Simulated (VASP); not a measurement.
## C: geometry relaxation (part 3 of 3)

Continued. System: C (4 atoms in the cell). Method: Kohn-Sham DFT of a periodic cell, PBE with D3(BJ), VASP PAW PBE potentials, recommended, no spin polarisation (VASP 6.6.1); cutoff 200 eV, 15×15×4 k-mesh, Gaussian smearing of 0.02 eV. The structure derives from a Materials Project entry.

Geometry of the input (Å; fractional positions):
```
2.3719  -0.0000  0.0000
-1.1859  2.0541  -0.0000
0.0000  -0.0000  5.5522
C  0.0000  0.0000  0.2500
C  0.0000  0.0000  0.7500
C  0.3333  0.6667  0.2500
C  0.6667  0.3333  0.7500
```

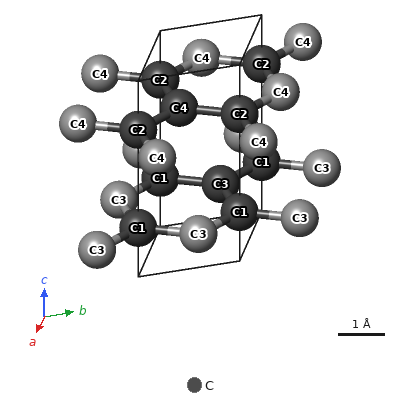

The geometry at step 5, counting from 0 (ball-and-stick view of the cell of the calculation, seen at an oblique angle; neighbours outside the cell are drawn fainter; atoms are numbered from 1 in the order of the input).

### Parts of OUTCAR, continued
```
 -----------------------------------------------------------------------------------
    total drift:                                0.000000     -0.000000      0.000000

  FREE ENERGIE OF THE ION-ELECTRON SYSTEM (eV)
  ---------------------------------------------------
  free  energy   TOTEN  =       -36.3327360563 eV

  energy  without entropy=      -36.3326561621  energy(sigma->0) =      -36.33269611

[... ionic steps 4 to 8 ...]

--------------------------------------- Ionic step        9  -------------------------------------------

 number of electron      16.0000028 magnetization

------------------------ aborting loop because EDIFF is reached ----------------------------------------

 Edisp (eV)   -0.77808

 E8    (eV) :    -0.2249

  FORCE on cell =-STRESS in cart. coord.  units (eV):
  Direction    XX          YY          ZZ          XY          YZ          ZX
  --------------------------------------------------------------------------------------
  -------------------------------------------------------------------------------------
  Total       0.02773     0.02773     0.00298     0.00000     0.00000     0.00000
  in kB       1.90486     1.90486     0.20436     0.00000     0.00000     0.00000
  external pressure =        1.34 kB  Pullay stress =        0.00 kB

 VOLUME and BASIS-vectors are now :
 -----------------------------------------------------------------------------
  energy-cutoff  :      200.00
  volume of cell :       23.32
      direct lattice vectors                 reciprocal lattice vectors
     2.341205968 -0.000000000 -0.000000000     0.427130297  0.246603792 -0.000000000
    -1.170602984  2.027543844  0.000000000     0.000000000  0.493207584  0.000000000
     0.000000000 -0.000000000  4.913676973     0.000000000 -0.000000000  0.203513582

 POSITION                                       TOTAL-FORCE (eV/Angst)
 -----------------------------------------------------------------------------------
      0.00000     -0.00000      1.22842         0.000000     -0.000000      0.000000
      0.00000     -0.00000      3.68526        -0.000000      0.000000     -0.000000
     -0.00000      1.35170      1.22842        -0.000000     -0.000000     -0.000000
      1.17060      0.67585      3.68526         0.000000      0.000000      0.000000
 -----------------------------------------------------------------------------------
    total drift:                                0.000000     -0.000000      0.000000

  FREE ENERGIE OF THE ION-ELECTRON SYSTEM (eV)
  ---------------------------------------------------
  free  energy   TOTEN  =       -36.5154156843 eV

  energy  without entropy=      -36.5153471232  energy(sigma->0) =      -36.51538140

--------------------------------------- Ionic step       10  -------------------------------------------

 number of electron      16.0000028 magnetization

------------------------ aborting loop because EDIFF is reached ----------------------------------------

 Edisp (eV)   -0.77806

 E8    (eV) :    -0.2249

  FORCE on cell =-STRESS in cart. coord.  units (eV):
  Direction    XX          YY          ZZ          XY          YZ          ZX
  --------------------------------------------------------------------------------------
  -------------------------------------------------------------------------------------
  Total      -0.06423    -0.06423    -0.00271    -0.00000     0.00000     0.00000
  in kB      -4.40944    -4.40944    -0.18621    -0.00000     0.00000     0.00000
  external pressure =       -3.00 kB  Pullay stress =        0.00 kB

 VOLUME and BASIS-vectors are now :
 -----------------------------------------------------------------------------
  energy-cutoff  :      200.00
  volume of cell :       23.34
      direct lattice vectors                 reciprocal lattice vectors
     2.341816778 -0.000000000  0.000000000     0.427018890  0.246539471 -0.000000000
    -1.170908389  2.028072821 -0.000000000     0.000000000  0.493078942  0.000000000
     0.000000000 -0.000000000  4.914278082     0.000000000  0.000000000  0.203488688

 POSITION                                       TOTAL-FORCE (eV/Angst)
 -----------------------------------------------------------------------------------
      0.00000     -0.00000      1.22857        -0.000000      0.000000     -0.000000
      2.34182     -0.00000      3.68571         0.000000     -0.000000      0.000000
     -0.00000      1.35205      1.22857         0.000000     -0.000000      0.000000
      1.17091      0.67602      3.68571        -0.000000      0.000000     -0.000000
 -----------------------------------------------------------------------------------
    total drift:                                0.000000     -0.000000     -0.000000

  FREE ENERGIE OF THE ION-ELECTRON SYSTEM (eV)
  ---------------------------------------------------
  free  energy   TOTEN  =       -36.5154051553 eV

  energy  without entropy=      -36.5153365943  energy(sigma->0) =      -36.51537087

--------------------------------------- Ionic step       11  -------------------------------------------

 number of electron      16.0000028 magnetization

 Free energy of the ion-electron system (eV)
  ---------------------------------------------------
  ext. energy  EPLUGINS =         0.00000000
  ---------------------------------------------------
  free energy    TOTEN  =       -35.73734370 eV

  energy without entropy =      -35.73727514  energy(sigma->0) =      -35.73730942

 E-fermi :   9.1257     XC(G=0): -12.8593

 val. band max:        9.1196424998   @ k =   0.2667   0.2667   0.0000
 cond. band min:       9.2105378923   @ k =   0.3333   0.3333   0.5000
 fundamental gap:      0.0908953925
 Fermi energy:         9.1257339063

 k-point     1 :       0.0000    0.0000    0.0000
  band No.  band energies     occupation
      1     -12.9906      2.00000
      2     -10.8758      2.00000
      3      -2.5046      2.00000
      4       4.5632      2.00000
      5       6.5589      2.00000
      6       6.5589      2.00000
      7       6.7225      2.00000
      8       6.7226      2.00000
      9      18.7375      0.00000
     10      18.7375      0.00000
     11      19.1037      0.00000
     12      19.1037      0.00000

 k-point     2 :       0.0667    0.0000    0.0000
  band No.  band energies     occupation
      1     -12.8702      2.00000
      2     -10.7647      2.00000
      3      -2.3555      2.00000
      4       4.6882      2.00000
      5       6.0029      2.00000
      6       6.2430      2.00000
      7       6.2940      2.00000
      8       6.5044      2.00000
      9      17.9467      0.00000
     10      18.7263      0.00000
     11      19.2489      0.00000
     12      19.2744      0.00000

 k-point     3 :       0.1333   -0.0000    0.0000
  band No.  band energies     occupation
      1     -12.5095      2.00000
      2     -10.4317      2.00000
      3      -1.9084      2.00000
      4       4.5907      2.00000
      5       5.0657      2.00000
      6       5.2284      2.00000
      7       5.5101      2.00000
      8       5.9001      2.00000
      9      18.1497      0.00000
     10      18.6063      0.00000
     11      19.5426      0.00000
     12      20.1283      0.00000

 k-point     4 :       0.2000    0.0000    0.0000
  band No.  band energies     occupation
      1     -11.9102      2.00000
      2      -9.8805      2.00000
      3      -1.1768      2.00000
      4       2.7194      2.00000
      5       3.5373      2.00000
      6       4.6439      2.00000
      7       5.3046      2.00000
      8       5.8039      2.00000
      9      17.9858      0.00000
     10      18.0544      0.00000
     11      18.8376      0.00000
     12      19.9158      0.00000

 k-point     5 :       0.2667   -0.0000    0.0000
  band No.  band energies     occupation
      1     -11.0742      2.00000
      2      -9.1095      2.00000
      3      -0.1531      2.00000
      4       0.7468      2.00000
      5       1.6535      2.00000
      6       3.8295      2.00000
      7       4.5192      2.00000
      8       6.5688      2.00000
      9      15.5532      0.00000
     10      17.6107      0.00000
     11      19.0656      0.00000
     12      19.2946      0.00000

 [... the levels of 18 k-points are left out ...]

 k-point    24 :       0.4000    0.2000    0.0000
  band No.  band energies     occupation
      1      -5.9375      2.00000
      2      -5.4248      2.00000
      3      -4.1788      2.00000
      4      -3.9635      2.00000
      5      -0.6221      2.00000
      6       0.4400      2.00000
      7       5.3688      2.00000
      8       7.4241      2.00000
      9      11.3911      0.00000
     10      12.5907      0.00000
     11      20.8639      0.00000
     12      23.5126      0.00000

 [... further k-points ...]

------------------------ aborting loop because EDIFF is reached ----------------------------------------

 Edisp (eV)   -0.77807

 E8    (eV) :    -0.2249

  FORCE on cell =-STRESS in cart. coord.  units (eV):
  Direction    XX          YY          ZZ          XY          YZ          ZX
  --------------------------------------------------------------------------------------
  -------------------------------------------------------------------------------------
  Total       0.00171     0.00171     0.00518     0.00000    -0.00000     0.00000
  in kB       0.11765     0.11765     0.35580     0.00000    -0.00000     0.00000
  external pressure =        0.20 kB  Pullay stress =        0.00 kB

 VOLUME and BASIS-vectors are now :
 -----------------------------------------------------------------------------
  energy-cutoff  :      200.00
  volume of cell :       23.33
      direct lattice vectors                 reciprocal lattice vectors
     2.341376603 -0.000000000  0.000000000     0.427099168  0.246585820 -0.000000000
    -1.170688302  2.027691619 -0.000000000     0.000000000  0.493171640  0.000000000
     0.000000000 -0.000000000  4.913844899     0.000000000  0.000000000  0.203506627

 POSITION                                       TOTAL-FORCE (eV/Angst)
 -----------------------------------------------------------------------------------
      0.00000     -0.00000      1.22846        -0.000000     -0.000000      0.000000
      0.00000     -0.00000      3.68538         0.000000      0.000000     -0.000000
     -0.00000      1.35179      1.22846        -0.000000     -0.000000      0.000000
      1.17069      0.67590      3.68538         0.000000      0.000000      0.000000
 -----------------------------------------------------------------------------------
    total drift:                                0.000000     -0.000000      0.000000

  FREE ENERGIE OF THE ION-ELECTRON SYSTEM (eV)
  ---------------------------------------------------
  free  energy   TOTEN  =       -36.5154175083 eV

  energy  without entropy=      -36.5153489472  energy(sigma->0) =      -36.51538323

 reached required accuracy - stopping structural energy minimisation
```

### CONTCAR
```
C
   1.00000000000000
     2.3413766034602683   -0.0000000000008489    0.0000000000000000
    -1.1706883016815126    2.0276916186998610   -0.0000000000000000
     0.0000000000000000   -0.0000000000000000    4.9138448985440846
  C
     4
Direct
     0.0000000000000000    0.0000000000000000    0.2500000000000000
     0.0000000000000000    0.0000000000000000    0.7500000000000000
     0.3333333300000021    0.6666666699999979    0.2500000000000000
     0.6666666699999979    0.3333333300000021    0.7500000000000000

  0.00000000E+00  0.00000000E+00  0.00000000E+00
  0.00000000E+00  0.00000000E+00  0.00000000E+00
  0.00000000E+00  0.00000000E+00  0.00000000E+00
  0.00000000E+00  0.00000000E+00  0.00000000E+00
```

### Trajectory as extended XYZ (Å, eV, eV/Å), 11 frames, from step=0 to step=10
```
4
Lattice="2.3719 0.0000 0.0000 -1.1859 2.0541 0.0000 0.0000 0.0000 5.5522" Properties=species:S:1:pos:R:3:forces:R:3 step=0 energy=-35.75358
C     0.0000    0.0000    1.3881    0.0000   0.0000   0.0000
C     0.0000    0.0000    4.1642    0.0000   0.0000   0.0000
C     0.0000    1.3694    1.3881    0.0000   0.0000   0.0000
C     1.1859    0.6847    4.1642    0.0000   0.0000   0.0000
4
Lattice="2.2509 -0.0000 0.0000 -1.1255 1.9494 0.0000 0.0000 -0.0000 4.7880" Properties=species:S:1:pos:R:3:forces:R:3 step=1 energy=-35.89672
C     2.2509    0.0000    1.1970    0.0000   0.0000   0.0000
C    -1.1255    1.9494    3.5910    0.0000   0.0000   0.0000
C     0.0000    1.2996    1.1970    0.0000   0.0000   0.0000
C     1.1255    0.6498    3.5910    0.0000   0.0000   0.0000
4
Lattice="2.3054 -0.0000 0.0000 -1.1527 1.9965 0.0000 0.0000 -0.0000 5.1320" Properties=species:S:1:pos:R:3:forces:R:3 step=2 energy=-36.33274
C     0.0000    0.0000    1.2830    0.0000   0.0000   0.0000
C     0.0000    0.0000    3.8490    0.0000   0.0000   0.0000
C     0.0000    1.3310    1.2830    0.0000   0.0000   0.0000
C     1.1527    0.6655    3.8490    0.0000   0.0000   0.0000
4
Lattice="2.3968 0.0000 -0.0000 -1.1984 2.0757 0.0000 0.0000 -0.0000 4.5589" Properties=species:S:1:pos:R:3:forces:R:3 step=3 energy=-36.02335
C     2.3968    0.0000    1.1397    0.0000   0.0000   0.0000
C    -1.1984    2.0757    3.4192    0.0000   0.0000   0.0000
C     0.0000    1.3838    1.1397    0.0000   0.0000   0.0000
C     1.1984    0.6919    3.4192    0.0000   0.0000   0.0000
4
Lattice="2.3397 -0.0000 -0.0000 -1.1698 2.0262 0.0000 0.0000 -0.0000 4.9171" Properties=species:S:1:pos:R:3:forces:R:3 step=4 energy=-36.51521
C     0.0000    0.0000    1.2293    0.0000   0.0000   0.0000
C     0.0000    0.0000    3.6879    0.0000   0.0000   0.0000
C     0.0000    1.3508    1.2293    0.0000   0.0000   0.0000
C     1.1698    0.6754    3.6879    0.0000   0.0000   0.0000
4
Lattice="2.3407 -0.0000 -0.0000 -1.1704 2.0271 0.0000 0.0000 -0.0000 4.9107" Properties=species:S:1:pos:R:3:forces:R:3 step=5 energy=-36.51537
C     2.3407    0.0000    1.2277    0.0000   0.0000   0.0000
C    -1.1704    2.0271    3.6830    0.0000   0.0000   0.0000
C     0.0000    1.3514    1.2277    0.0000   0.0000   0.0000
C     1.1704    0.6757    3.6830    0.0000   0.0000   0.0000
4
Lattice="2.3414 -0.0000 -0.0000 -1.1707 2.0277 0.0000 0.0000 -0.0000 4.9063" Properties=species:S:1:pos:R:3:forces:R:3 step=6 energy=-36.51529
C     0.0000    0.0000    1.2266    0.0000   0.0000   0.0000
C     0.0000    0.0000    3.6797    0.0000   0.0000   0.0000
C     0.0000    1.3518    1.2266    0.0000   0.0000   0.0000
C     1.1707    0.6759    3.6797    0.0000   0.0000   0.0000
4
Lattice="2.3412 -0.0000 -0.0000 -1.1706 2.0275 0.0000 0.0000 -0.0000 4.9139" Properties=species:S:1:pos:R:3:forces:R:3 step=7 energy=-36.51542
C     2.3412    0.0000    1.2285    0.0000   0.0000   0.0000
C    -1.1706    2.0275    3.6854    0.0000   0.0000   0.0000
C     0.0000    1.3517    1.2285    0.0000   0.0000   0.0000
C     1.1706    0.6758    3.6854    0.0000   0.0000   0.0000
4
Lattice="2.3412 -0.0000 -0.0000 -1.1706 2.0275 0.0000 0.0000 -0.0000 4.9137" Properties=species:S:1:pos:R:3:forces:R:3 step=8 energy=-36.51542
C     0.0000    0.0000    1.2284    0.0000   0.0000   0.0000
C     0.0000    0.0000    3.6853    0.0000   0.0000   0.0000
C     0.0000    1.3517    1.2284    0.0000   0.0000   0.0000
C     1.1706    0.6758    3.6853    0.0000   0.0000   0.0000
4
Lattice="2.3418 -0.0000 0.0000 -1.1709 2.0281 -0.0000 0.0000 -0.0000 4.9143" Properties=species:S:1:pos:R:3:forces:R:3 step=9 energy=-36.51541
C     0.0000    0.0000    1.2286    0.0000   0.0000   0.0000
C     2.3418    0.0000    3.6857    0.0000   0.0000   0.0000
C     0.0000    1.3520    1.2286    0.0000   0.0000   0.0000
C     1.1709    0.6760    3.6857    0.0000   0.0000   0.0000
4
Lattice="2.3414 -0.0000 0.0000 -1.1707 2.0277 -0.0000 0.0000 -0.0000 4.9138" Properties=species:S:1:pos:R:3:forces:R:3 step=10 energy=-36.51542
C     0.0000    0.0000    1.2285    0.0000   0.0000   0.0000
C     0.0000    0.0000    3.6854    0.0000   0.0000   0.0000
C     0.0000    1.3518    1.2285    0.0000   0.0000   0.0000
C     1.1707    0.6759    3.6854    0.0000   0.0000   0.0000
```

### Key numbers

- outcome: converged
- space group (tolerance 0.01 Å): P6₃/mmc (194)
- electrons treated: 16
- free energy: −36.5154 eV
- dispersion energy: −0.7781 eV
- Fermi energy: 9.126 eV
- gap on the k-point mesh: none (metallic)
- pressure: 0.02 GPa
- final volume: 23.33 Å³
- largest force (length of the vector) at the end: under 0.001 eV/Å
- final cell: a = 2.341 Å, b = 2.341 Å, c = 4.914 Å, α = 90.00°, β = 90.00°, γ = 120.00°
- wall time: 17 s (CPU time 56 s)
- peak memory: 0.13 GiB

### Notes

The volume changed by more than 5 % on the plane waves of the start, so the result carries a basis error; a second relaxation from the end is advised.

Hardware used: 4 MPI ranks of Intel Xeon Platinum 8375C (Ice Lake). The host was shared with other jobs.

Refining the calculation:

There is a fault in the input of the VASP run above. ENCUT = 200 eV lies below the default cutoff (ENMAX) of the C potential. An incomplete basis shows most in the stress, where it acts as a false pressure (Pulay stress), and so also in a relaxed cell. The usual choice for stresses is about 1.3 times the largest ENMAX.

The run was repeated with this line in the INCAR, and nothing else changed:

```
ENCUT = 520
```

|  | first run | second run |
| --- | --- | --- |
| relaxed volume per atom (Å³) | 5.83 | 8.48 |
| relaxed length of the first cell vector (Å) | 2.341 | 2.465 |
| relaxed length of the third cell vector (Å) | 4.914 | 6.446 |

With the change the relaxed volume per atom grows by 2.65 Å³ (45 %). As far as this setting goes, the second run's values are the better ones. But the second run ends far from its input cell, whose plane waves it kept, so it should be relaxed again from there. The other settings and the input cell are as before, and weren't tested.

Both runs used VASP 6.6.1, the later one in a build with local bug fixes that don't change this comparison. The second took 135 s on one core of an Intel Xeon Platinum 8375C, on a shared host.

Launch command:

```sh
cat potpaw_PBE.64/C/POTCAR > POTCAR
mpirun -np 4 vasp_std > vasp.out
```
